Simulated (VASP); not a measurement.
Run report: TiC, geometry relaxation (part 3 of 3)

Continued. System: TiC (2 atoms in the cell). Method: Kohn-Sham DFT of a periodic cell, PBE, VASP PAW PBE potentials, recommended, no spin polarisation (VASP 6.6.1); cutoff 250 eV, 16×16×16 k-mesh, Gaussian smearing of 0.1 eV. The structure derives from an entry of the Crystallography Open Database.

Geometry of the input (Å; fractional positions):
```
0.0000  2.1593  2.1593
2.1593  0.0000  2.1593
2.1593  2.1593  0.0000
Ti 0.0000  0.0000  0.0000
C  0.5000  0.5000  0.5000
```

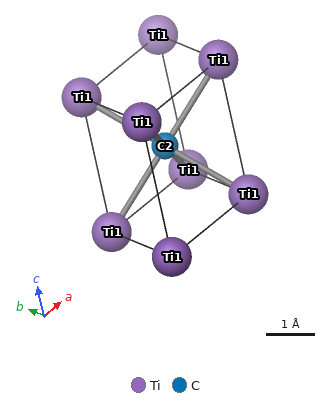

**Figure 1.** The geometry at step 3, counting from 0 (ball-and-stick view of the cell of the calculation, seen slightly off an axis; atoms are numbered from 1 in the order of the input).

**Parts of OUTCAR, continued**
```
  FREE ENERGIE OF THE ION-ELECTRON SYSTEM (eV)
  ---------------------------------------------------
  free  energy   TOTEN  =       -18.6866509944 eV

  energy  without entropy=      -18.6846872645  energy(sigma->0) =      -18.68566913

--------------------------------------- Ionic step        2  -------------------------------------------

 number of electron      16.0000025 magnetization

------------------------ aborting loop because EDIFF is reached ----------------------------------------

  FORCE on cell =-STRESS in cart. coord.  units (eV):
  Direction    XX          YY          ZZ          XY          YZ          ZX
  --------------------------------------------------------------------------------------
  -------------------------------------------------------------------------------------
  Total        6.0517617      6.0517617      6.0517617      0.0000000     -0.0000000      0.0000000
  in kB      579.0857398    579.0857398    579.0857398      0.0000000     -0.0000000      0.0000000
  external PRESSURE =     579.0857398 kB  Pullay stress =       0.0000000 kB

 VOLUME and BASIS-vectors are now :
 -----------------------------------------------------------------------------
  energy-cutoff  :      250.00
  volume of cell :       16.74
      direct lattice vectors                 reciprocal lattice vectors
     0.000000000  2.030516443  2.030516443    -0.246242773  0.246242773  0.246242773
     2.030516443  0.000000000  2.030516443     0.246242773 -0.246242773  0.246242773
     2.030516443  2.030516443 -0.000000000     0.246242773  0.246242773 -0.246242773

 POSITION                                       TOTAL-FORCE (eV/Angst)
 -----------------------------------------------------------------------------------
      2.03052      2.03052     -0.00000         0.000000      0.000000     -0.000000
      2.03052      2.03052      2.03052        -0.000000     -0.000000      0.000000
 -----------------------------------------------------------------------------------
    total drift:                                0.000000      0.000000     -0.000000

  FREE ENERGIE OF THE ION-ELECTRON SYSTEM (eV)
  ---------------------------------------------------
  free  energy   TOTEN  =       -18.3810031011 eV

  energy  without entropy=      -18.3796279881  energy(sigma->0) =      -18.38031554

--------------------------------------- Ionic step        3  -------------------------------------------

 number of electron      15.9999985 magnetization

------------------------ aborting loop because EDIFF is reached ----------------------------------------

  FORCE on cell =-STRESS in cart. coord.  units (eV):
  Direction    XX          YY          ZZ          XY          YZ          ZX
  --------------------------------------------------------------------------------------
  -------------------------------------------------------------------------------------
  Total       -0.1103333     -0.1103333     -0.1103333      0.0000000      0.0000000      0.0000000
  in kB       -9.2712770     -9.2712770     -9.2712770      0.0000000      0.0000000      0.0000000
  external PRESSURE =      -9.2712770 kB  Pullay stress =       0.0000000 kB

 VOLUME and BASIS-vectors are now :
 -----------------------------------------------------------------------------
  energy-cutoff  :      250.00
  volume of cell :       19.07
      direct lattice vectors                 reciprocal lattice vectors
     0.000000000  2.120390381  2.120390381    -0.235805635  0.235805635  0.235805635
     2.120390381  0.000000000  2.120390381     0.235805635 -0.235805635  0.235805635
     2.120390381  2.120390381 -0.000000000     0.235805635  0.235805635 -0.235805635

 POSITION                                       TOTAL-FORCE (eV/Angst)
 -----------------------------------------------------------------------------------
      0.00000      0.00000      0.00000        -0.000000     -0.000000      0.000000
      2.12039      2.12039      2.12039         0.000000      0.000000     -0.000000
 -----------------------------------------------------------------------------------
    total drift:                                0.000000     -0.000000      0.000000

  FREE ENERGIE OF THE ION-ELECTRON SYSTEM (eV)
  ---------------------------------------------------
  free  energy   TOTEN  =       -18.7576095674 eV

  energy  without entropy=      -18.7557425888  energy(sigma->0) =      -18.75667608

--------------------------------------- Ionic step        4  -------------------------------------------

 number of electron      15.9999984 magnetization

------------------------ aborting loop because EDIFF is reached ----------------------------------------

  FORCE on cell =-STRESS in cart. coord.  units (eV):
  Direction    XX          YY          ZZ          XY          YZ          ZX
  --------------------------------------------------------------------------------------
  -------------------------------------------------------------------------------------
  Total       -0.0100332     -0.0100332     -0.0100332      0.0000000      0.0000000     -0.0000000
  in kB       -0.8450116     -0.8450116     -0.8450116      0.0000000      0.0000000     -0.0000000
  external PRESSURE =      -0.8450116 kB  Pullay stress =       0.0000000 kB

 VOLUME and BASIS-vectors are now :
 -----------------------------------------------------------------------------
  energy-cutoff  :      250.00
  volume of cell :       19.02
      direct lattice vectors                 reciprocal lattice vectors
     0.000000000  2.118781174  2.118781174    -0.235984728  0.235984728  0.235984728
     2.118781174  0.000000000  2.118781174     0.235984728 -0.235984728  0.235984728
     2.118781174  2.118781174 -0.000000000     0.235984728  0.235984728 -0.235984728

 POSITION                                       TOTAL-FORCE (eV/Angst)
 -----------------------------------------------------------------------------------
      2.11878      2.11878     -0.00000         0.000000      0.000000     -0.000000
      2.11878      2.11878      2.11878         0.000000     -0.000000      0.000000
 -----------------------------------------------------------------------------------
    total drift:                                0.000000      0.000000     -0.000000

  FREE ENERGIE OF THE ION-ELECTRON SYSTEM (eV)
  ---------------------------------------------------
  free  energy   TOTEN  =       -18.7577478459 eV

  energy  without entropy=      -18.7558860766  energy(sigma->0) =      -18.75681696

--------------------------------------- Ionic step        5  -------------------------------------------

 number of electron      15.9999984 magnetization

------------------------ aborting loop because EDIFF is reached ----------------------------------------

  FORCE on cell =-STRESS in cart. coord.  units (eV):
  Direction    XX          YY          ZZ          XY          YZ          ZX
  --------------------------------------------------------------------------------------
  -------------------------------------------------------------------------------------
  Total        0.0406486      0.0406486      0.0406486      0.0000000      0.0000000     -0.0000000
  in kB        3.4274135      3.4274135      3.4274135      0.0000000      0.0000000     -0.0000000
  external PRESSURE =       3.4274135 kB  Pullay stress =       0.0000000 kB

 VOLUME and BASIS-vectors are now :
 -----------------------------------------------------------------------------
  energy-cutoff  :      250.00
  volume of cell :       19.00
      direct lattice vectors                 reciprocal lattice vectors
     0.000000000  2.117970797  2.117970797    -0.236075021  0.236075021  0.236075021
     2.117970797  0.000000000  2.117970797     0.236075021 -0.236075021  0.236075021
     2.117970797  2.117970797 -0.000000000     0.236075021  0.236075021 -0.236075021

 POSITION                                       TOTAL-FORCE (eV/Angst)
 -----------------------------------------------------------------------------------
      0.00000      0.00000      0.00000        -0.000000      0.000000     -0.000000
      2.11797      2.11797      2.11797         0.000000     -0.000000      0.000000
 -----------------------------------------------------------------------------------
    total drift:                                0.000000     -0.000000     -0.000000

  FREE ENERGIE OF THE ION-ELECTRON SYSTEM (eV)
  ---------------------------------------------------
  free  energy   TOTEN  =       -18.7577303021 eV

  energy  without entropy=      -18.7558712300  energy(sigma->0) =      -18.75680077

--------------------------------------- Ionic step        6  -------------------------------------------

 number of electron      15.9999985 magnetization

------------------------ aborting loop because EDIFF is reached ----------------------------------------

  FORCE on cell =-STRESS in cart. coord.  units (eV):
  Direction    XX          YY          ZZ          XY          YZ          ZX
  --------------------------------------------------------------------------------------
  -------------------------------------------------------------------------------------
  Total       -0.0720552     -0.0720552     -0.0720552      0.0000000     -0.0000000      0.0000000
  in kB       -6.0601381     -6.0601381     -6.0601381      0.0000000     -0.0000000      0.0000000
  external PRESSURE =      -6.0601381 kB  Pullay stress =       0.0000000 kB

 VOLUME and BASIS-vectors are now :
 -----------------------------------------------------------------------------
  energy-cutoff  :      250.00
  volume of cell :       19.05
      direct lattice vectors                 reciprocal lattice vectors
     0.000000000  2.119765420  2.119765420    -0.235875156  0.235875156  0.235875156
     2.119765420  0.000000000  2.119765420     0.235875156 -0.235875156  0.235875156
     2.119765420  2.119765420 -0.000000000     0.235875156  0.235875156 -0.235875156

 POSITION                                       TOTAL-FORCE (eV/Angst)
 -----------------------------------------------------------------------------------
      2.11977      0.00000      2.11977        -0.000000     -0.000000     -0.000000
      2.11977      2.11977      2.11977         0.000000      0.000000      0.000000
 -----------------------------------------------------------------------------------
    total drift:                                0.000000     -0.000000      0.000000

  FREE ENERGIE OF THE ION-ELECTRON SYSTEM (eV)
  ---------------------------------------------------
  free  energy   TOTEN  =       -18.7576902348 eV

  energy  without entropy=      -18.7558252841  energy(sigma->0) =      -18.75675776

--------------------------------------- Ionic step        7  -------------------------------------------

 number of electron      15.9999984 magnetization

 Free energy of the ion-electron system (eV)
  ---------------------------------------------------
  ext. energy  EPLUGINS =         0.00000000
  ---------------------------------------------------
  free energy    TOTEN  =       -18.75774904 eV

  energy without entropy =      -18.75588782  energy(sigma->0) =      -18.75681843

 E-fermi :  10.2600     XC(G=0): -13.0498

 val. band max:       10.2571213919   @ k =   0.1250   0.0625   0.0000
 cond. band min:      10.2709150617   @ k =   0.5000   0.5000   0.0000
 fundamental gap:      0.0137936698
 Fermi energy:        10.2600134488

 k-point     1 :       0.0000    0.0000    0.0000
  band No.  band energies     occupation
      1     -46.1276      2.00000
      2     -22.1291      2.00000
      3     -22.1291      2.00000
      4     -22.1291      2.00000
      5      -2.5310      2.00000
      6      10.9611      0.00000
      7      10.9611      0.00000
      8      10.9611      0.00000
      9      12.0976      0.00000
     10      12.0976      0.00000
     11      12.0976      0.00000
     12      12.1006      0.00000

 k-point     2 :       0.0625    0.0000    0.0000
  band No.  band energies     occupation
      1     -46.1237      2.00000
      2     -22.1546      2.00000
      3     -22.1314      2.00000
      4     -22.1314      2.00000
      5      -2.4343      2.00000
      6      10.5016      0.00064
      7      10.7613      0.00000
      8      10.7613      0.00000
      9      11.3521      0.00000
     10      11.3521      0.00000
     11      12.3455      0.00000
     12      13.1917      0.00000

 k-point     3 :       0.1250    0.0000    0.0000
  band No.  band energies     occupation
      1     -46.1131      2.00000
      2     -22.2266      2.00000
      3     -22.1379      2.00000
      4     -22.1379      2.00000
      5      -2.1577      2.00000
      6       9.5755      2.00000
      7       9.9482      1.99999
      8       9.9482      1.99999
      9      11.4219      0.00000
     10      11.4219      0.00000
     11      12.6738      0.00000
     12      14.3489      0.00000

 k-point     4 :       0.1875    0.0000    0.0000
  band No.  band energies     occupation
      1     -46.0967      2.00000
      2     -22.3327      2.00000
      3     -22.1476      2.00000
      4     -22.1476      2.00000
      5      -1.7103      2.00000
      6       8.4967      2.00000
      7       9.1322      2.00000
      8       9.1322      2.00000
      9      11.7352      0.00000
     10      11.7352      0.00000
     11      12.9896      0.00000
     12      15.5139      0.00000

 k-point     5 :       0.2500    0.0000    0.0000
  band No.  band energies     occupation
      1     -46.0775      2.00000
      2     -22.4558      2.00000
      3     -22.1591      2.00000
      4     -22.1591      2.00000
      5      -1.1256      2.00000
      6       7.3568      2.00000
      7       8.4330      2.00000
      8       8.4330      2.00000
      9      12.1488      0.00000
     10      12.1488      0.00000
     11      13.3359      0.00000
     12      16.6193      0.00000

 [... the levels of 18 k-points are left out ...]

 k-point    24 :      -0.0625    0.0625    0.0000
  band No.  band energies     occupation
      1     -46.1176      2.00000
      2     -22.1897      2.00000
      3     -22.1456      2.00000
      4     -22.1304      2.00000
      5      -2.2788      2.00000
      6      10.0223      1.99923
      7      10.2067      1.54899
      8      10.2299      1.32962
      9      11.0834      0.00000
     10      11.7242      0.00000
     11      12.7233      0.00000
     12      13.3242      0.00000

 [... further k-points ...]

------------------------ aborting loop because EDIFF is reached ----------------------------------------

  FORCE on cell =-STRESS in cart. coord.  units (eV):
  Direction    XX          YY          ZZ          XY          YZ          ZX
  --------------------------------------------------------------------------------------
  -------------------------------------------------------------------------------------
  Total        0.0000257      0.0000257      0.0000257      0.0000000      0.0000000      0.0000000
  in kB        0.0021626      0.0021626      0.0021626      0.0000000      0.0000000      0.0000000
  external PRESSURE =       0.0021626 kB  Pullay stress =       0.0000000 kB

 VOLUME and BASIS-vectors are now :
 -----------------------------------------------------------------------------
  energy-cutoff  :      250.00
  volume of cell :       19.02
      direct lattice vectors                 reciprocal lattice vectors
     0.000000000  2.118618059  2.118618059    -0.236002897  0.236002897  0.236002897
     2.118618059  0.000000000  2.118618059     0.236002897 -0.236002897  0.236002897
     2.118618059  2.118618059 -0.000000000     0.236002897  0.236002897 -0.236002897

 POSITION                                       TOTAL-FORCE (eV/Angst)
 -----------------------------------------------------------------------------------
      0.00000      0.00000      0.00000        -0.000000      0.000000     -0.000000
      2.11862      2.11862      2.11862         0.000000     -0.000000      0.000000
 -----------------------------------------------------------------------------------
    total drift:                                0.000000     -0.000000     -0.000000

  FREE ENERGIE OF THE ION-ELECTRON SYSTEM (eV)
  ---------------------------------------------------
  free  energy   TOTEN  =       -18.7577490435 eV

  energy  without entropy=      -18.7558878177  energy(sigma->0) =      -18.75681843

 reached required accuracy - stopping structural energy minimisation
```

**CONTCAR**
```
TiC
   1.00000000000000
     0.0000000000000000    2.1186180593067019    2.1186180593067019
     2.1186180593067019    0.0000000000000000    2.1186180593067019
     2.1186180593067019    2.1186180593067019   -0.0000000000000000
  Ti              C
     1     1
Direct
     0.0000000000000000    0.0000000000000000    0.0000000000000000
     0.5000000000000000    0.5000000000000000    0.5000000000000000

  0.00000000E+00  0.00000000E+00  0.00000000E+00
  0.00000000E+00  0.00000000E+00  0.00000000E+00
```

**Trajectory as extended XYZ (Å, eV, eV/Å), 7 frames, from step=0 to step=6**
```
2
Lattice="0.0000 2.1593 2.1593 2.1593 0.0000 2.1593 2.1593 2.1593 0.0000" Properties=species:S:1:pos:R:3:forces:R:3 step=0 energy=-18.68665
Ti    0.0000    0.0000    0.0000    0.0000   0.0000   0.0000
C     2.1593    2.1593    2.1593    0.0000   0.0000   0.0000
2
Lattice="0.0000 2.0305 2.0305 2.0305 0.0000 2.0305 2.0305 2.0305 -0.0000" Properties=species:S:1:pos:R:3:forces:R:3 step=1 energy=-18.38100
Ti    2.0305    2.0305    0.0000    0.0000   0.0000   0.0000
C     2.0305    2.0305    2.0305    0.0000   0.0000   0.0000
2
Lattice="0.0000 2.1204 2.1204 2.1204 0.0000 2.1204 2.1204 2.1204 -0.0000" Properties=species:S:1:pos:R:3:forces:R:3 step=2 energy=-18.75761
Ti    0.0000    0.0000    0.0000    0.0000   0.0000   0.0000
C     2.1204    2.1204    2.1204    0.0000   0.0000   0.0000
2
Lattice="0.0000 2.1188 2.1188 2.1188 0.0000 2.1188 2.1188 2.1188 -0.0000" Properties=species:S:1:pos:R:3:forces:R:3 step=3 energy=-18.75775
Ti    2.1188    2.1188    0.0000    0.0000   0.0000   0.0000
C     2.1188    2.1188    2.1188    0.0000   0.0000   0.0000
2
Lattice="0.0000 2.1180 2.1180 2.1180 0.0000 2.1180 2.1180 2.1180 -0.0000" Properties=species:S:1:pos:R:3:forces:R:3 step=4 energy=-18.75773
Ti    0.0000    0.0000    0.0000    0.0000   0.0000   0.0000
C     2.1180    2.1180    2.1180    0.0000   0.0000   0.0000
2
Lattice="0.0000 2.1198 2.1198 2.1198 0.0000 2.1198 2.1198 2.1198 -0.0000" Properties=species:S:1:pos:R:3:forces:R:3 step=5 energy=-18.75769
Ti    2.1198    0.0000    2.1198    0.0000   0.0000   0.0000
C     2.1198    2.1198    2.1198    0.0000   0.0000   0.0000
2
Lattice="0.0000 2.1186 2.1186 2.1186 0.0000 2.1186 2.1186 2.1186 -0.0000" Properties=species:S:1:pos:R:3:forces:R:3 step=6 energy=-18.75775
Ti    0.0000    0.0000    0.0000    0.0000   0.0000   0.0000
C     2.1186    2.1186    2.1186    0.0000   0.0000   0.0000
```

**Summary**

```tsv
quantity	value
outcome	converged
space group (tolerance 0.01 Å)	Fm-3m (225)
electrons treated	16
free energy	−18.7577 eV
gap on the k-point mesh	none (metallic)
pressure	0.00 GPa
final volume	19.02 Å³
largest force (length of the vector) at the end	under 0.001 eV/Å
final cell	a = 2.996 Å, b = 2.996 Å, c = 2.996 Å, α = 60.00°, β = 60.00°, γ = 60.00°
wall time	98 s
peak memory	0.13 GiB
```

**Remarks**

The volume changed by more than 5 % on the plane waves of the start, so the result carries a basis error; a second relaxation from the end is advised.

Hardware used: one MPI rank of Intel Xeon Platinum 8488C (Sapphire Rapids). The host was shared with other jobs.

Follow-up:

A setting needs another look in the VASP run above. ENCUT = 250 eV lies below the default cutoff (ENMAX) of the C potential. An incomplete basis shows most in the stress, where it acts as a false pressure (Pulay stress), and so also in a relaxed cell. The usual choice for stresses is about 1.3 times the largest ENMAX.

The run was repeated with this line in the INCAR, and nothing else changed:

```
ENCUT = 520
```

|  | first run | second run |
| --- | --- | --- |
| relaxed volume per atom (Å³) | 9.51 | 10.18 |
| relaxed length of the first cell vector (Å) | 2.996 | 3.065 |

With the change the relaxed volume per atom grows by 0.67 Å³ (7.0 %). As far as this setting goes, the second run's values are the better ones. The other settings and the input cell are as before, and weren't tested.

Both runs used VASP 6.6.1, the later one in a build with local bug fixes that don't change this comparison. The second took 127 s on one core of an Intel Xeon 6975P-C, on a shared host.

Launch command:

```sh
cat potpaw_PBE.64/Ti_sv/POTCAR potpaw_PBE.64/C/POTCAR > POTCAR
mpirun -np 1 vasp_std > vasp.out
```
